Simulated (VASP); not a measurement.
# Ga: geometry relaxation (part 4 of 4)

Continued. System: Ga (Cmce, 4 atoms in the cell). Method: Kohn-Sham DFT of a periodic cell, PBE, VASP PAW PBE potentials, recommended, no spin polarisation (VASP 6.6.1); cutoff 200 eV, 12×12×10 k-mesh, Gaussian smearing of 0.1 eV. The structure derives from an entry of the Crystallography Open Database.

Geometry of the input (Å; fractional positions):
```
2.2615  -3.8305  0.0000
2.2615  3.8305  0.0000
0.0000  0.0000  4.5240
Ga 0.8451  0.1549  0.0810
Ga 0.6549  0.3451  0.5810
Ga 0.1549  0.8451  0.9190
Ga 0.3451  0.6549  0.4190
```

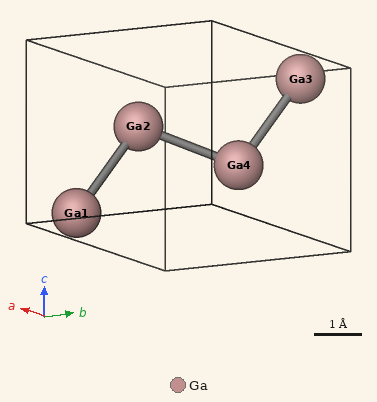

Figure 1. The geometry at step 11, counting from 0 (ball-and-stick view of the cell of the calculation, seen at an oblique angle; atoms are numbered from 1 in the order of the input).

**Parts of OUTCAR, continued**
```
 k-point     2 :       0.0833   -0.0000    0.0000
  band No.  band energies     occupation
      1      -8.6433      2.00000
      2      -8.6321      2.00000
      3      -8.5790      2.00000
      4      -8.5442      2.00000
      5      -8.5095      2.00000
      6      -8.4904      2.00000
      7      -8.4282      2.00000
      8      -8.3215      2.00000
      9      -8.2848      2.00000
     10      -8.2669      2.00000
     11      -8.2243      2.00000
     12      -8.2067      2.00000
     13      -8.1857      2.00000
     14      -8.1411      2.00000
     15      -8.0893      2.00000
     16      -8.0257      2.00000
     17      -7.9382      2.00000
     18      -7.9240      2.00000
     19      -7.8922      2.00000
     20      -7.7704      2.00000
     21      -5.5205      2.00000
     22       2.8511      2.00000
     23       2.9204      2.00000
     24       3.9345      2.00000
     25       5.7189      2.00000
     26       6.8924      1.99823
     27       7.0195      1.81595
     28       8.7672      0.00000
     29       9.4307      0.00000
     30      12.7016      0.00000
     31      12.9073      0.00000

 k-point     3 :       0.1667    0.0000    0.0000
  band No.  band energies     occupation
      1      -8.6515      2.00000
      2      -8.6151      2.00000
      3      -8.5820      2.00000
      4      -8.5484      2.00000
      5      -8.4942      2.00000
      6      -8.4620      2.00000
      7      -8.4217      2.00000
      8      -8.3755      2.00000
      9      -8.2884      2.00000
     10      -8.2796      2.00000
     11      -8.1880      2.00000
     12      -8.1858      2.00000
     13      -8.1796      2.00000
     14      -8.1327      2.00000
     15      -8.0732      2.00000
     16      -7.9968      2.00000
     17      -7.9518      2.00000
     18      -7.9173      2.00000
     19      -7.9082      2.00000
     20      -7.7731      2.00000
     21      -5.2760      2.00000
     22       2.2143      2.00000
     23       3.0897      2.00000
     24       3.2287      2.00000
     25       5.2897      2.00000
     26       6.0788      2.00000
     27       8.3958      0.00000
     28       9.6522      0.00000
     29      10.8181      0.00000
     30      11.4783      0.00000
     31      11.9875      0.00000

 k-point     4 :       0.2500   -0.0000    0.0000
  band No.  band energies     occupation
      1      -8.6515      2.00000
      2      -8.6007      2.00000
      3      -8.5939      2.00000
      4      -8.5615      2.00000
      5      -8.4934      2.00000
      6      -8.4359      2.00000
      7      -8.4331      2.00000
      8      -8.4025      2.00000
      9      -8.3386      2.00000
     10      -8.2849      2.00000
     11      -8.1966      2.00000
     12      -8.1615      2.00000
     13      -8.1383      2.00000
     14      -8.0981      2.00000
     15      -8.0499      2.00000
     16      -7.9884      2.00000
     17      -7.9617      2.00000
     18      -7.9413      2.00000
     19      -7.8997      2.00000
     20      -7.7784      2.00000
     21      -4.8670      2.00000
     22       0.8750      2.00000
     23       3.2963      2.00000
     24       3.3075      2.00000
     25       4.9654      2.00000
     26       5.5590      2.00000
     27       9.7677      0.00000
     28      10.2432      0.00000
     29      10.2712      0.00000
     30      10.7541      0.00000
     31      12.8166      0.00000

 k-point     5 :       0.3333   -0.0000    0.0000
  band No.  band energies     occupation
      1      -8.6314      2.00000
      2      -8.6037      2.00000
      3      -8.5963      2.00000
      4      -8.5496      2.00000
      5      -8.5027      2.00000
      6      -8.4917      2.00000
      7      -8.3923      2.00000
      8      -8.3889      2.00000
      9      -8.3859      2.00000
     10      -8.2762      2.00000
     11      -8.2167      2.00000
     12      -8.1416      2.00000
     13      -8.1167      2.00000
     14      -8.0508      2.00000
     15      -8.0236      2.00000
     16      -8.0075      2.00000
     17      -7.9856      2.00000
     18      -7.9451      2.00000
     19      -7.8897      2.00000
     20      -7.8034      2.00000
     21      -4.2929      2.00000
     22      -0.4283      2.00000
     23       3.3894      2.00000
     24       3.4512      2.00000
     25       4.9206      2.00000
     26       5.3543      2.00000
     27       9.1709      0.00000
     28       9.2044      0.00000
     29      11.0143      0.00000
     30      11.8184      0.00000
     31      12.7267      0.00000

 [... the levels of 18 k-points are left out ...]

 k-point    24 :      -0.4167    0.1667    0.0000
  band No.  band energies     occupation
      1      -8.6610      2.00000
      2      -8.6565      2.00000
      3      -8.5696      2.00000
      4      -8.5465      2.00000
      5      -8.5272      2.00000
      6      -8.4530      2.00000
      7      -8.4249      2.00000
      8      -8.4113      2.00000
      9      -8.3362      2.00000
     10      -8.2792      2.00000
     11      -8.2180      2.00000
     12      -8.1443      2.00000
     13      -8.0875      2.00000
     14      -8.0549      2.00000
     15      -8.0145      2.00000
     16      -7.9870      2.00000
     17      -7.9667      2.00000
     18      -7.9367      2.00000
     19      -7.8967      2.00000
     20      -7.8391      2.00000
     21      -4.0973      2.00000
     22      -0.1048      2.00000
     23       1.3191      2.00000
     24       4.5370      2.00000
     25       4.7667      2.00000
     26       6.8254      1.99995
     27       8.6906      0.00000
     28       9.3423      0.00000
     29       9.6579      0.00000
     30      10.7074      0.00000
     31      11.6175      0.00000

 [... further k-points ...]

------------------------ aborting loop because EDIFF is reached ----------------------------------------

  FORCE on cell =-STRESS in cart. coord.  units (eV):
  Direction    XX          YY          ZZ          XY          YZ          ZX
  --------------------------------------------------------------------------------------
  -------------------------------------------------------------------------------------
  Total        0.0026571     -0.0077293     -0.0002049      0.0000000      0.0000000      0.0000000
  in kB        0.0672385     -0.1955915     -0.0051843      0.0000000      0.0000000      0.0000000
  external PRESSURE =      -0.0445124 kB  Pullay stress =       0.0000000 kB

 VOLUME and BASIS-vectors are now :
 -----------------------------------------------------------------------------
  energy-cutoff  :      200.00
  volume of cell :       63.31
      direct lattice vectors                 reciprocal lattice vectors
     2.095667287 -3.586618826 -0.000000000     0.238587491 -0.139407064 -0.000000000
     2.095667287  3.586618826  0.000000000     0.238587491  0.139407064  0.000000000
     0.000000000 -0.000000000  4.211752032     0.000000000 -0.000000000  0.237430882

 POSITION                                       TOTAL-FORCE (eV/Angst)
 -----------------------------------------------------------------------------------
      2.09567     -2.47902      0.35065         0.000000     -0.000549      0.000124
      2.09567     -1.10760      2.45653         0.000000      0.000549      0.000124
      2.09567      2.47902      3.86110         0.000000      0.000549     -0.000124
      2.09567      1.10760      1.75522         0.000000     -0.000549     -0.000124
 -----------------------------------------------------------------------------------
    total drift:                                0.000000     -0.000000      0.000000

  FREE ENERGIE OF THE ION-ELECTRON SYSTEM (eV)
  ---------------------------------------------------
  free  energy   TOTEN  =       -12.8278533404 eV

  energy  without entropy=      -12.8246563494  energy(sigma->0) =      -12.82625484

 reached required accuracy - stopping structural energy minimisation
```

**CONTCAR**
```
Ga
   1.00000000000000
     2.0956672866039363   -3.5866188259169727   -0.0000000000000000
     2.0956672866039363    3.5866188259169727    0.0000000000000000
     0.0000000000000000   -0.0000000000000000    4.2117520321417548
  Ga
     4
Direct
     0.8455924695244589    0.1544075304755411    0.0832561037582521
     0.6544075304755411    0.3455924695244588    0.5832561037582521
     0.1544075304755411    0.8455924695244589    0.9167438962417479
     0.3455924695244588    0.6544075304755411    0.4167438962417478

  0.00000000E+00  0.00000000E+00  0.00000000E+00
  0.00000000E+00  0.00000000E+00  0.00000000E+00
  0.00000000E+00  0.00000000E+00  0.00000000E+00
  0.00000000E+00  0.00000000E+00  0.00000000E+00
```

**Trajectory as extended XYZ (Å, eV, eV/Å), 23 frames, from step=0 to step=22**
```
4
Lattice="2.2615 -3.8305 0.0000 2.2615 3.8305 0.0000 0.0000 0.0000 4.5240" Properties=species:S:1:pos:R:3:forces:R:3 step=0 energy=-9.78956
Ga    2.2615   -2.6438    0.3664    0.0000  -0.0038  -0.0253
Ga    2.2615   -1.1867    2.6284    0.0000   0.0038  -0.0253
Ga    2.2615    2.6438    4.1576    0.0000   0.0038   0.0253
Ga    2.2615    1.1867    1.8956    0.0000  -0.0038   0.0253
4
Lattice="1.4000 -2.3834 0.0000 1.4000 2.3834 0.0000 0.0000 0.0000 2.7979" Properties=species:S:1:pos:R:3:forces:R:3 step=1 energy=105.40956
Ga    1.4000   -1.6451    0.2259    0.0000  -9.9536  -1.7034
Ga    1.4000   -0.7383    1.6248    0.0000   9.9536  -1.7034
Ga    1.4000    1.6451    2.5720    0.0000   9.9536   1.7034
Ga    1.4000    0.7383    1.1731    0.0000  -9.9536   1.7034
4
Lattice="2.1226 -3.5972 0.0000 2.1226 3.5972 0.0000 0.0000 0.0000 4.2458" Properties=species:S:1:pos:R:3:forces:R:3 step=2 energy=-12.79163
Ga    2.1226   -2.4828    0.3443    0.0000   0.0316   0.0686
Ga    2.1226   -1.1145    2.4672    0.0000  -0.0316   0.0686
Ga    2.1226    2.4828    3.9014    0.0000  -0.0316  -0.0686
Ga    2.1226    1.1145    1.7786    0.0000   0.0316  -0.0686
4
Lattice="2.1159 -3.5860 0.0000 2.1159 3.5860 0.0000 0.0000 0.0000 4.2323" Properties=species:S:1:pos:R:3:forces:R:3 step=3 energy=-12.81172
Ga    2.1159   -2.4750    0.3432    0.0000   0.0321   0.0728
Ga    2.1159   -1.1110    2.4594    0.0000  -0.0321   0.0728
Ga    2.1159    2.4750    3.8891    0.0000  -0.0321  -0.0728
Ga    2.1159    1.1110    1.7729    0.0000   0.0321  -0.0728
4
Lattice="2.1059 -3.5692 0.0000 2.1059 3.5692 0.0000 0.0000 0.0000 4.2123" Properties=species:S:1:pos:R:3:forces:R:3 step=4 energy=-12.82245
Ga    2.1059   -2.4634    0.3416    0.0000   0.0327   0.0791
Ga    2.1059   -1.1058    2.4477    0.0000  -0.0327   0.0791
Ga    2.1059    2.4634    3.8707    0.0000  -0.0327  -0.0791
Ga    2.1059    1.1058    1.7646    0.0000   0.0327  -0.0791
4
Lattice="2.1091 -3.5744 0.0000 2.1091 3.5744 0.0000 0.0000 0.0000 4.2185" Properties=species:S:1:pos:R:3:forces:R:3 step=5 energy=-12.82156
Ga    2.1091   -2.4670    0.3421    0.0000   0.0328   0.0772
Ga    2.1091   -1.1074    2.4514    0.0000  -0.0328   0.0772
Ga    2.1091    2.4670    3.8764    0.0000  -0.0328  -0.0772
Ga    2.1091    1.1074    1.7672    0.0000   0.0328  -0.0772
4
Lattice="2.0922 -3.6062 0.0000 2.0922 3.6062 0.0000 0.0000 -0.0000 4.2122" Properties=species:S:1:pos:R:3:forces:R:3 step=6 energy=-12.82272
Ga    2.0922   -2.4876    0.3447    0.0000  -0.1758  -0.0257
Ga    2.0922   -1.1186    2.4508    0.0000   0.1758  -0.0257
Ga    2.0922    2.4876    3.8675    0.0000   0.1758   0.0257
Ga    2.0922    1.1186    1.7614    0.0000  -0.1758   0.0257
4
Lattice="2.1000 -3.5915 0.0000 2.1000 3.5915 0.0000 0.0000 -0.0000 4.2151" Properties=species:S:1:pos:R:3:forces:R:3 step=7 energy=-12.82582
Ga    2.1000   -2.4781    0.3435    0.0000  -0.0811   0.0217
Ga    2.1000   -1.1134    2.4510    0.0000   0.0811   0.0217
Ga    2.1000    2.4781    3.8716    0.0000   0.0811  -0.0217
Ga    2.1000    1.1134    1.7641    0.0000  -0.0811  -0.0217
4
Lattice="2.0889 -3.5775 0.0000 2.0889 3.5775 0.0000 0.0000 -0.0000 4.2013" Properties=species:S:1:pos:R:3:forces:R:3 step=8 energy=-12.82358
Ga    2.0889   -2.4712    0.3434    0.0000  -0.0189   0.0261
Ga    2.0889   -1.1062    2.4441    0.0000   0.0189   0.0261
Ga    2.0889    2.4712    3.8579    0.0000   0.0189  -0.0261
Ga    2.0889    1.1062    1.7573    0.0000  -0.0189  -0.0261
4
Lattice="2.0958 -3.5863 0.0000 2.0958 3.5863 0.0000 0.0000 -0.0000 4.2099" Properties=species:S:1:pos:R:3:forces:R:3 step=9 energy=-12.82711
Ga    2.0958   -2.4755    0.3435    0.0000  -0.0583   0.0233
Ga    2.0958   -1.1107    2.4484    0.0000   0.0583   0.0233
Ga    2.0958    2.4755    3.8665    0.0000   0.0583  -0.0233
Ga    2.0958    1.1107    1.7615    0.0000  -0.0583  -0.0233
4
Lattice="2.0951 -3.5868 -0.0000 2.0951 3.5868 0.0000 0.0000 -0.0000 4.2126" Properties=species:S:1:pos:R:3:forces:R:3 step=10 energy=-12.82751
Ga    2.0951   -2.4780    0.3445    0.0000  -0.0071   0.0259
Ga    2.0951   -1.1088    2.4508    0.0000   0.0071   0.0259
Ga    2.0951    2.4780    3.8681    0.0000   0.0071  -0.0259
Ga    2.0951    1.1088    1.7618    0.0000  -0.0071  -0.0259
4
Lattice="2.0949 -3.5870 -0.0000 2.0949 3.5870 0.0000 0.0000 -0.0000 4.2134" Properties=species:S:1:pos:R:3:forces:R:3 step=11 energy=-12.82754
Ga    2.0949   -2.4787    0.3448    0.0000   0.0073   0.0267
Ga    2.0949   -1.1082    2.4515    0.0000  -0.0073   0.0267
Ga    2.0949    2.4787    3.8686    0.0000  -0.0073  -0.0267
Ga    2.0949    1.1082    1.7619    0.0000   0.0073  -0.0267
4
Lattice="2.0942 -3.5901 -0.0000 2.0942 3.5901 0.0000 0.0000 0.0000 4.2118" Properties=species:S:1:pos:R:3:forces:R:3 step=12 energy=-12.82765
Ga    2.0942   -2.4814    0.3459    0.0000   0.0009   0.0155
Ga    2.0942   -1.1087    2.4518    0.0000  -0.0009   0.0155
Ga    2.0942    2.4814    3.8660    0.0000  -0.0009  -0.0155
Ga    2.0942    1.1087    1.7600    0.0000   0.0009  -0.0155
4
Lattice="2.0942 -3.5901 -0.0000 2.0942 3.5901 0.0000 0.0000 0.0000 4.2118" Properties=species:S:1:pos:R:3:forces:R:3 step=13 energy=-12.82765
Ga    2.0942   -2.4814    0.3459    0.0000   0.0005   0.0157
Ga    2.0942   -1.1087    2.4518    0.0000  -0.0005   0.0157
Ga    2.0942    2.4814    3.8660    0.0000  -0.0005  -0.0157
Ga    2.0942    1.1087    1.7601    0.0000   0.0005  -0.0157
4
Lattice="2.0943 -3.5890 -0.0000 2.0943 3.5890 0.0000 0.0000 0.0000 4.2099" Properties=species:S:1:pos:R:3:forces:R:3 step=14 energy=-12.82772
Ga    2.0943   -2.4808    0.3469    0.0000   0.0037   0.0119
Ga    2.0943   -1.1082    2.4518    0.0000  -0.0037   0.0119
Ga    2.0943    2.4808    3.8631    0.0000  -0.0037  -0.0119
Ga    2.0943    1.1082    1.7581    0.0000   0.0037  -0.0119
4
Lattice="2.0943 -3.5887 -0.0000 2.0943 3.5887 0.0000 0.0000 0.0000 4.2095" Properties=species:S:1:pos:R:3:forces:R:3 step=15 energy=-12.82772
Ga    2.0943   -2.4807    0.3471    0.0000   0.0045   0.0110
Ga    2.0943   -1.1080    2.4518    0.0000  -0.0045   0.0110
Ga    2.0943    2.4807    3.8624    0.0000  -0.0045  -0.0110
Ga    2.0943    1.1080    1.7576    0.0000   0.0045  -0.0110
4
Lattice="2.0949 -3.5884 -0.0000 2.0949 3.5884 0.0000 0.0000 0.0000 4.2097" Properties=species:S:1:pos:R:3:forces:R:3 step=16 energy=-12.82777
Ga    2.0949   -2.4805    0.3478    0.0000   0.0069   0.0095
Ga    2.0949   -1.1078    2.4527    0.0000  -0.0069   0.0095
Ga    2.0949    2.4805    3.8619    0.0000  -0.0069  -0.0095
Ga    2.0949    1.1078    1.7570    0.0000   0.0069  -0.0095
4
Lattice="2.0959 -3.5878 -0.0000 2.0959 3.5878 0.0000 0.0000 0.0000 4.2101" Properties=species:S:1:pos:R:3:forces:R:3 step=17 energy=-12.82781
Ga    2.0959   -2.4802    0.3490    0.0000   0.0106   0.0071
Ga    2.0959   -1.1075    2.4541    0.0000  -0.0106   0.0071
Ga    2.0959    2.4802    3.8611    0.0000  -0.0106  -0.0071
Ga    2.0959    1.1075    1.7561    0.0000   0.0106  -0.0071
4
Lattice="2.0962 -3.5875 -0.0000 2.0962 3.5875 0.0000 0.0000 0.0000 4.2103" Properties=species:S:1:pos:R:3:forces:R:3 step=18 energy=-12.82782
Ga    2.0962   -2.4801    0.3494    0.0000   0.0121   0.0062
Ga    2.0962   -1.1074    2.4546    0.0000  -0.0121   0.0062
Ga    2.0962    2.4801    3.8609    0.0000  -0.0121  -0.0062
Ga    2.0962    1.1074    1.7557    0.0000   0.0121  -0.0062
4
Lattice="2.0960 -3.5873 -0.0000 2.0960 3.5873 0.0000 0.0000 0.0000 4.2109" Properties=species:S:1:pos:R:3:forces:R:3 step=19 energy=-12.82784
Ga    2.0960   -2.4798    0.3499    0.0000   0.0065   0.0034
Ga    2.0960   -1.1076    2.4553    0.0000  -0.0065   0.0034
Ga    2.0960    2.4798    3.8610    0.0000  -0.0065  -0.0034
Ga    2.0960    1.1076    1.7555    0.0000   0.0065  -0.0034
4
Lattice="2.0957 -3.5870 -0.0000 2.0957 3.5870 0.0000 0.0000 -0.0000 4.2117" Properties=species:S:1:pos:R:3:forces:R:3 step=20 energy=-12.82785
Ga    2.0957   -2.4793    0.3506    0.0000  -0.0014  -0.0005
Ga    2.0957   -1.1077    2.4564    0.0000   0.0014  -0.0005
Ga    2.0957    2.4793    3.8611    0.0000   0.0014   0.0005
Ga    2.0957    1.1077    1.7553    0.0000  -0.0014   0.0005
4
Lattice="2.0956 -3.5864 -0.0000 2.0956 3.5864 0.0000 0.0000 -0.0000 4.2118" Properties=species:S:1:pos:R:3:forces:R:3 step=21 energy=-12.82785
Ga    2.0956   -2.4789    0.3507    0.0000   0.0001  -0.0002
Ga    2.0956   -1.1075    2.4566    0.0000  -0.0001  -0.0002
Ga    2.0956    2.4789    3.8611    0.0000  -0.0001   0.0002
Ga    2.0956    1.1075    1.7552    0.0000   0.0001   0.0002
4
Lattice="2.0957 -3.5866 -0.0000 2.0957 3.5866 0.0000 0.0000 -0.0000 4.2118" Properties=species:S:1:pos:R:3:forces:R:3 step=22 energy=-12.82785
Ga    2.0957   -2.4790    0.3507    0.0000  -0.0005   0.0001
Ga    2.0957   -1.1076    2.4565    0.0000   0.0005   0.0001
Ga    2.0957    2.4790    3.8611    0.0000   0.0005  -0.0001
Ga    2.0957    1.1076    1.7552    0.0000  -0.0005  -0.0001
```

**Summary**

```tsv
quantity	value
outcome	converged
space group (tolerance 0.01 Å)	Cmce (64)
electrons treated	52
free energy	−12.8279 eV
Fermi energy	7.113 eV
gap on the k-point mesh	none (metallic)
pressure	0.00 GPa
final volume	63.31 Å³
largest force (length of the vector) at the end	0.001 eV/Å
final cell	a = 4.154 Å, b = 4.154 Å, c = 4.212 Å, α = 90.00°, β = 90.00°, γ = 119.40°
wall time	30 min
peak memory	0.19 GiB
```

**Notes**

The volume changed by more than 5 % on the plane waves of the start, so the result carries a basis error; a second relaxation from the end is advised.

Hardware: one MPI rank of AMD EPYC 7R13 (Zen 3). The host was shared with other jobs.

Checking the settings:

A setting needs another look in the VASP run above. ENCUT = 200 eV lies below the default cutoff (ENMAX) of the Ga_d potential. An incomplete basis shows most in the stress, where it acts as a false pressure (Pulay stress), and so also in a relaxed cell. The usual choice for stresses is about 1.3 times the largest ENMAX.

So the calculation was run again with this line in the INCAR, all else as before:

```
ENCUT = 380
```

|  | first run | second run |
| --- | --- | --- |
| relaxed volume per atom (Å³) | 15.83 | 20.18 |
| relaxed length of the first cell vector (Å) | 4.154 | 4.488 |
| relaxed length of the third cell vector (Å) | 4.212 | 4.578 |

With the change the relaxed volume per atom grows by 4.35 Å³ (27 %). As far as this setting goes, the second run's values are the better ones. The other settings and the input cell are as before, and weren't tested.

Both runs used VASP 6.6.1, the later one in a build with local bug fixes that don't change this comparison. The second took 32 min on one core of an Intel Xeon Platinum 8375C, on a shared host.

Launch command:

```sh
cat potpaw_PBE.64/Ga_d/POTCAR > POTCAR
mpirun -np 1 vasp_std > vasp.out
```
